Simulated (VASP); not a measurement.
## Pt: geometry relaxation (part 2 of 2)

Continued. System: Pt (Fm-3m, 1 atom in the cell). Method: Kohn-Sham DFT of a periodic cell, PBE, VASP PAW PBE potentials, recommended, no spin polarisation (VASP 6.6.1); cutoff 200 eV, 18×18×18 k-mesh, Gaussian smearing of 0.1 eV. The structure derives from an entry of the Crystallography Open Database.

Geometry of the input (Å; fractional positions):
```
0.0000  1.9609  1.9609
1.9609  0.0000  1.9609
1.9609  1.9609  0.0000
Pt 0.0000  0.0000  0.0000
```

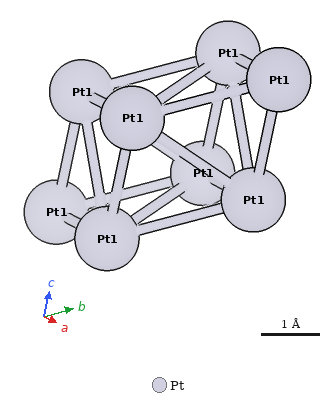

*The geometry at step 3, counting from 0 (ball-and-stick view of the cell of the calculation, seen slightly off an axis; atoms are numbered from 1 in the order of the input).*

Parts of OUTCAR, continued:
```
  energy  without entropy=       -5.9958882406  energy(sigma->0) =       -6.00130982

--------------------------------------- Ionic step        2  -------------------------------------------

 number of electron      10.0000004 magnetization

------------------------ aborting loop because EDIFF is reached ----------------------------------------

  FORCE on cell =-STRESS in cart. coord.  units (eV):
  Direction    XX          YY          ZZ          XY          YZ          ZX
  --------------------------------------------------------------------------------------
  -------------------------------------------------------------------------------------
  Total       12.4854833     12.4854833     12.4854833      0.0000000      0.0000000      0.0000000
  in kB     1746.3988894   1746.3988894   1746.3988894      0.0000000      0.0000000      0.0000000
  external PRESSURE =    1746.3988894 kB  Pullay stress =       0.0000000 kB

 VOLUME and BASIS-vectors are now :
 -----------------------------------------------------------------------------
  energy-cutoff  :      200.00
  volume of cell :       11.45
      direct lattice vectors                 reciprocal lattice vectors
    -0.000000000  1.789153076  1.789153076    -0.279461834  0.279461834  0.279461834
     1.789153076  0.000000000  1.789153076     0.279461834 -0.279461834  0.279461834
     1.789153076  1.789153076 -0.000000000     0.279461834  0.279461834 -0.279461834

 POSITION                                       TOTAL-FORCE (eV/Angst)
 -----------------------------------------------------------------------------------
      0.00000      0.00000      0.00000         0.000000      0.000000      0.000000
 -----------------------------------------------------------------------------------
    total drift:                               -0.000000     -0.000000     -0.000000

  FREE ENERGIE OF THE ION-ELECTRON SYSTEM (eV)
  ---------------------------------------------------
  free  energy   TOTEN  =        -4.6569200209 eV

  energy  without entropy=       -4.6503502030  energy(sigma->0) =       -4.65363511

--------------------------------------- Ionic step        3  -------------------------------------------

 number of electron      10.0000007 magnetization

------------------------ aborting loop because EDIFF is reached ----------------------------------------

  FORCE on cell =-STRESS in cart. coord.  units (eV):
  Direction    XX          YY          ZZ          XY          YZ          ZX
  --------------------------------------------------------------------------------------
  -------------------------------------------------------------------------------------
  Total       -0.1621552     -0.1621552     -0.1621552     -0.0000000      0.0000000     -0.0000000
  in kB      -17.8625975    -17.8625975    -17.8625975     -0.0000000      0.0000000     -0.0000000
  external PRESSURE =     -17.8625975 kB  Pullay stress =       0.0000000 kB

 VOLUME and BASIS-vectors are now :
 -----------------------------------------------------------------------------
  energy-cutoff  :      200.00
  volume of cell :       14.54
      direct lattice vectors                 reciprocal lattice vectors
    -0.000000000  1.937413391  1.937413391    -0.258076053  0.258076053  0.258076053
     1.937413391  0.000000000  1.937413391     0.258076053 -0.258076053  0.258076053
     1.937413391  1.937413391 -0.000000000     0.258076053  0.258076053 -0.258076053

 POSITION                                       TOTAL-FORCE (eV/Angst)
 -----------------------------------------------------------------------------------
      0.00000      0.00000      0.00000        -0.000000     -0.000000     -0.000000
 -----------------------------------------------------------------------------------
    total drift:                               -0.000000     -0.000000     -0.000000

  FREE ENERGIE OF THE ION-ELECTRON SYSTEM (eV)
  ---------------------------------------------------
  free  energy   TOTEN  =        -6.0425852632 eV

  energy  without entropy=       -6.0323561414  energy(sigma->0) =       -6.03747070

--------------------------------------- Ionic step        4  -------------------------------------------

 number of electron      10.0000007 magnetization

------------------------ aborting loop because EDIFF is reached ----------------------------------------

  FORCE on cell =-STRESS in cart. coord.  units (eV):
  Direction    XX          YY          ZZ          XY          YZ          ZX
  --------------------------------------------------------------------------------------
  -------------------------------------------------------------------------------------
  Total       -0.0270530     -0.0270530     -0.0270530      0.0000000     -0.0000000     -0.0000000
  in kB       -2.9888755     -2.9888755     -2.9888755      0.0000000     -0.0000000     -0.0000000
  external PRESSURE =      -2.9888755 kB  Pullay stress =       0.0000000 kB

 VOLUME and BASIS-vectors are now :
 -----------------------------------------------------------------------------
  energy-cutoff  :      200.00
  volume of cell :       14.50
      direct lattice vectors                 reciprocal lattice vectors
    -0.000000000  1.935512547  1.935512547    -0.258329506  0.258329506  0.258329506
     1.935512547  0.000000000  1.935512547     0.258329506 -0.258329506  0.258329506
     1.935512547  1.935512547 -0.000000000     0.258329506  0.258329506 -0.258329506

 POSITION                                       TOTAL-FORCE (eV/Angst)
 -----------------------------------------------------------------------------------
      0.00000      0.00000      0.00000         0.000000      0.000000      0.000000
 -----------------------------------------------------------------------------------
    total drift:                               -0.000000     -0.000000     -0.000000

  FREE ENERGIE OF THE ION-ELECTRON SYSTEM (eV)
  ---------------------------------------------------
  free  energy   TOTEN  =        -6.0428675183 eV

  energy  without entropy=       -6.0326896509  energy(sigma->0) =       -6.03777858

--------------------------------------- Ionic step        5  -------------------------------------------

 number of electron      10.0000007 magnetization

------------------------ aborting loop because EDIFF is reached ----------------------------------------

  FORCE on cell =-STRESS in cart. coord.  units (eV):
  Direction    XX          YY          ZZ          XY          YZ          ZX
  --------------------------------------------------------------------------------------
  -------------------------------------------------------------------------------------
  Total        0.0096666      0.0096666      0.0096666     -0.0000000      0.0000000      0.0000000
  in kB        1.0688248      1.0688248      1.0688248     -0.0000000      0.0000000      0.0000000
  external PRESSURE =       1.0688248 kB  Pullay stress =       0.0000000 kB

 VOLUME and BASIS-vectors are now :
 -----------------------------------------------------------------------------
  energy-cutoff  :      200.00
  volume of cell :       14.49
      direct lattice vectors                 reciprocal lattice vectors
    -0.000000000  1.935004797  1.935004797    -0.258397292  0.258397292  0.258397292
     1.935004797  0.000000000  1.935004797     0.258397292 -0.258397292  0.258397292
     1.935004797  1.935004797 -0.000000000     0.258397292  0.258397292 -0.258397292

 POSITION                                       TOTAL-FORCE (eV/Angst)
 -----------------------------------------------------------------------------------
      0.00000      0.00000      0.00000         0.000000     -0.000000      0.000000
 -----------------------------------------------------------------------------------
    total drift:                               -0.000000     -0.000000     -0.000000

  FREE ENERGIE OF THE ION-ELECTRON SYSTEM (eV)
  ---------------------------------------------------
  free  energy   TOTEN  =        -6.0428752847 eV

  energy  without entropy=       -6.0327111525  energy(sigma->0) =       -6.03779322

--------------------------------------- Ionic step        6  -------------------------------------------

 number of electron      10.0000007 magnetization

------------------------ aborting loop because EDIFF is reached ----------------------------------------

  FORCE on cell =-STRESS in cart. coord.  units (eV):
  Direction    XX          YY          ZZ          XY          YZ          ZX
  --------------------------------------------------------------------------------------
  -------------------------------------------------------------------------------------
  Total       -0.0434185     -0.0434185     -0.0434185      0.0000000      0.0000000      0.0000000
  in kB       -4.7951837     -4.7951837     -4.7951837      0.0000000      0.0000000      0.0000000
  external PRESSURE =      -4.7951837 kB  Pullay stress =       0.0000000 kB

 VOLUME and BASIS-vectors are now :
 -----------------------------------------------------------------------------
  energy-cutoff  :      200.00
  volume of cell :       14.51
      direct lattice vectors                 reciprocal lattice vectors
     0.000000000  1.935753905  1.935753905    -0.258297296  0.258297296  0.258297296
     1.935753905  0.000000000  1.935753905     0.258297296 -0.258297296  0.258297296
     1.935753905  1.935753905 -0.000000000     0.258297296  0.258297296 -0.258297296

 POSITION                                       TOTAL-FORCE (eV/Angst)
 -----------------------------------------------------------------------------------
      0.00000      1.93575      1.93575         0.000000      0.000000      0.000000
 -----------------------------------------------------------------------------------
    total drift:                                0.000000      0.000000      0.000000

  FREE ENERGIE OF THE ION-ELECTRON SYSTEM (eV)
  ---------------------------------------------------
  free  energy   TOTEN  =        -6.0428538135 eV

  energy  without entropy=       -6.0326694231  energy(sigma->0) =       -6.03776162

--------------------------------------- Ionic step        7  -------------------------------------------

 number of electron      10.0000007 magnetization

 Free energy of the ion-electron system (eV)
  ---------------------------------------------------
  ext. energy  EPLUGINS =         0.00000000
  ---------------------------------------------------
  free energy    TOTEN  =        -6.04287603 eV

  energy without entropy =       -6.03270870  energy(sigma->0) =       -6.03779236

 E-fermi :  12.0201     XC(G=0): -13.7263

 val. band max:       12.0197650787   @ k =  -0.3333   0.3889   0.1111
 cond. band min:      12.0391105102   @ k =  -0.4444   0.2778   0.0556
 fundamental gap:      0.0193454315
 Fermi energy:        12.0201350752

 k-point     1 :       0.0000    0.0000    0.0000
  band No.  band energies     occupation
      1       1.3827      2.00000
      2       7.9665      2.00000
      3       7.9665      2.00000
      4       7.9665      2.00000
      5      10.2528      2.00000
      6      10.2528      2.00000
      7      26.6377      0.00000
      8      31.8141      0.00000
      9      31.8141      0.00000

 k-point     2 :       0.0556    0.0000    0.0000
  band No.  band energies     occupation
      1       1.5122      2.00000
      2       7.9159      2.00000
      3       8.0272      2.00000
      4       8.0272      2.00000
      5      10.2420      2.00000
      6      10.2420      2.00000
      7      26.8450      0.00000
      8      31.1376      0.00000
      9      32.0436      0.00000

 k-point     3 :       0.1111    0.0000    0.0000
  band No.  band energies     occupation
      1       1.8887      2.00000
      2       7.7869      2.00000
      3       8.1750      2.00000
      4       8.1750      2.00000
      5      10.1948      2.00000
      6      10.1948      2.00000
      7      27.4400      0.00000
      8      29.7745      0.00000
      9      32.6619      0.00000

 k-point     4 :       0.1667    0.0000    0.0000
  band No.  band energies     occupation
      1       2.4688      2.00000
      2       7.6126      2.00000
      3       8.3360      2.00000
      4       8.3360      2.00000
      5      10.1771      2.00000
      6      10.1771      2.00000
      7      28.1395      0.00000
      8      28.2211      0.00000
      9      33.6048      0.00000

 k-point     5 :       0.2222    0.0000    0.0000
  band No.  band energies     occupation
      1       3.1564      2.00000
      2       7.5597      2.00000
      3       8.3974      2.00000
      4       8.3974      2.00000
      5      10.3202      2.00000
      6      10.3202      2.00000
      7      26.5021      0.00000
      8      28.6391      0.00000
      9      34.7392      0.00000

 [... the levels of 18 k-points are left out ...]

 k-point    24 :      -0.2222    0.0556    0.0000
  band No.  band energies     occupation
      1       3.4902      2.00000
      2       7.4685      2.00000
      3       8.3934      2.00000
      4       8.4629      2.00000
      5      10.0692      2.00000
      6      10.7929      2.00000
      7      25.9931      0.00000
      8      28.7590      0.00000
      9      33.5924      0.00000

 [... further k-points ...]

------------------------ aborting loop because EDIFF is reached ----------------------------------------

  FORCE on cell =-STRESS in cart. coord.  units (eV):
  Direction    XX          YY          ZZ          XY          YZ          ZX
  --------------------------------------------------------------------------------------
  -------------------------------------------------------------------------------------
  Total        0.0011796      0.0011796      0.0011796     -0.0000000      0.0000000      0.0000000
  in kB        0.1304080      0.1304080      0.1304080     -0.0000000      0.0000000      0.0000000
  external PRESSURE =       0.1304080 kB  Pullay stress =       0.0000000 kB

 VOLUME and BASIS-vectors are now :
 -----------------------------------------------------------------------------
  energy-cutoff  :      200.00
  volume of cell :       14.49
      direct lattice vectors                 reciprocal lattice vectors
    -0.000000000  1.935123068  1.935123068    -0.258381499  0.258381499  0.258381499
     1.935123068  0.000000000  1.935123068     0.258381499 -0.258381499  0.258381499
     1.935123068  1.935123068 -0.000000000     0.258381499  0.258381499 -0.258381499

 POSITION                                       TOTAL-FORCE (eV/Angst)
 -----------------------------------------------------------------------------------
      0.00000      0.00000      0.00000        -0.000000     -0.000000     -0.000000
 -----------------------------------------------------------------------------------
    total drift:                                0.000000     -0.000000     -0.000000

  FREE ENERGIE OF THE ION-ELECTRON SYSTEM (eV)
  ---------------------------------------------------
  free  energy   TOTEN  =        -6.0428760310 eV

  energy  without entropy=       -6.0327086985  energy(sigma->0) =       -6.03779236

 reached required accuracy - stopping structural energy minimisation
```

CONTCAR:
```
Pt
   1.00000000000000
    -0.0000000000000000    1.9351230680791283    1.9351230680791283
     1.9351230680791283    0.0000000000000000    1.9351230680791283
     1.9351230680791283    1.9351230680791283   -0.0000000000000000
  Pt
     1
Direct
     0.0000000000000000    0.0000000000000000    0.0000000000000000

  0.00000000E+00  0.00000000E+00  0.00000000E+00
```

Trajectory as extended XYZ (Å, eV, eV/Å), 7 frames, from step=0 to step=6:
```
1
Lattice="0.0000 1.9609 1.9609 1.9609 0.0000 1.9609 1.9609 1.9609 0.0000" Properties=species:S:1:pos:R:3:forces:R:3 step=0 energy=-6.00673
Pt    0.0000    0.0000    0.0000    0.0000   0.0000   0.0000
1
Lattice="-0.0000 1.7892 1.7892 1.7892 0.0000 1.7892 1.7892 1.7892 -0.0000" Properties=species:S:1:pos:R:3:forces:R:3 step=1 energy=-4.65692
Pt    0.0000    0.0000    0.0000    0.0000   0.0000   0.0000
1
Lattice="-0.0000 1.9374 1.9374 1.9374 0.0000 1.9374 1.9374 1.9374 -0.0000" Properties=species:S:1:pos:R:3:forces:R:3 step=2 energy=-6.04259
Pt    0.0000    0.0000    0.0000    0.0000   0.0000   0.0000
1
Lattice="-0.0000 1.9355 1.9355 1.9355 0.0000 1.9355 1.9355 1.9355 -0.0000" Properties=species:S:1:pos:R:3:forces:R:3 step=3 energy=-6.04287
Pt    0.0000    0.0000    0.0000    0.0000   0.0000   0.0000
1
Lattice="-0.0000 1.9350 1.9350 1.9350 0.0000 1.9350 1.9350 1.9350 -0.0000" Properties=species:S:1:pos:R:3:forces:R:3 step=4 energy=-6.04288
Pt    0.0000    0.0000    0.0000    0.0000   0.0000   0.0000
1
Lattice="0.0000 1.9358 1.9358 1.9358 0.0000 1.9358 1.9358 1.9358 -0.0000" Properties=species:S:1:pos:R:3:forces:R:3 step=5 energy=-6.04285
Pt    0.0000    1.9358    1.9358    0.0000   0.0000   0.0000
1
Lattice="-0.0000 1.9351 1.9351 1.9351 0.0000 1.9351 1.9351 1.9351 -0.0000" Properties=species:S:1:pos:R:3:forces:R:3 step=6 energy=-6.04288
Pt    0.0000    0.0000    0.0000    0.0000   0.0000   0.0000
```

Key numbers:

```tsv
quantity	value
outcome	converged
space group (tolerance 0.01 Å)	Fm-3m (225)
electrons treated	10
free energy	−6.0429 eV
Fermi energy	12.020 eV
gap on the k-point mesh	none (metallic)
pressure	0.01 GPa
final volume	14.49 Å³
largest force (length of the vector) at the end	under 0.001 eV/Å
final cell	a = 2.737 Å, b = 2.737 Å, c = 2.737 Å, α = 60.00°, β = 60.00°, γ = 60.00°
wall time	15 s
peak memory	0.11 GiB
```

Spin–orbit coupling is left out, which matters for Pt.

Hardware: one MPI rank of Intel Xeon 6975P-C (Granite Rapids). The host was shared with other jobs.

A second look at the settings:

There is a fault in the input of the VASP run above. ENCUT = 200 eV lies below the default cutoff (ENMAX) of the Pt potential. An incomplete basis shows most in the stress, where it acts as a false pressure (Pulay stress), and so also in a relaxed cell. The usual choice for stresses is about 1.3 times the largest ENMAX.

The run was repeated with this line in the INCAR, all else as before:

```
ENCUT = 300
```

|  | first run | second run |
| --- | --- | --- |
| relaxed volume per atom (Å³) | 14.49 | 15.58 |
| relaxed length of the first cell vector (Å) | 2.737 | 2.803 |

With the change the relaxed volume per atom grows by 1.09 Å³ (7.5 %). As far as this setting goes, the second run's values are the better ones. The other settings and the input cell are as before, and weren't tested.

Both runs used VASP 6.6.1, the later one in a build with local bug fixes that don't change this comparison. The second took 41 s on one core of an Intel Xeon 6975P-C, on a shared host.

Launch command:

```sh
cat potpaw_PBE.64/Pt/POTCAR > POTCAR
mpirun -np 1 vasp_std > vasp.out
```
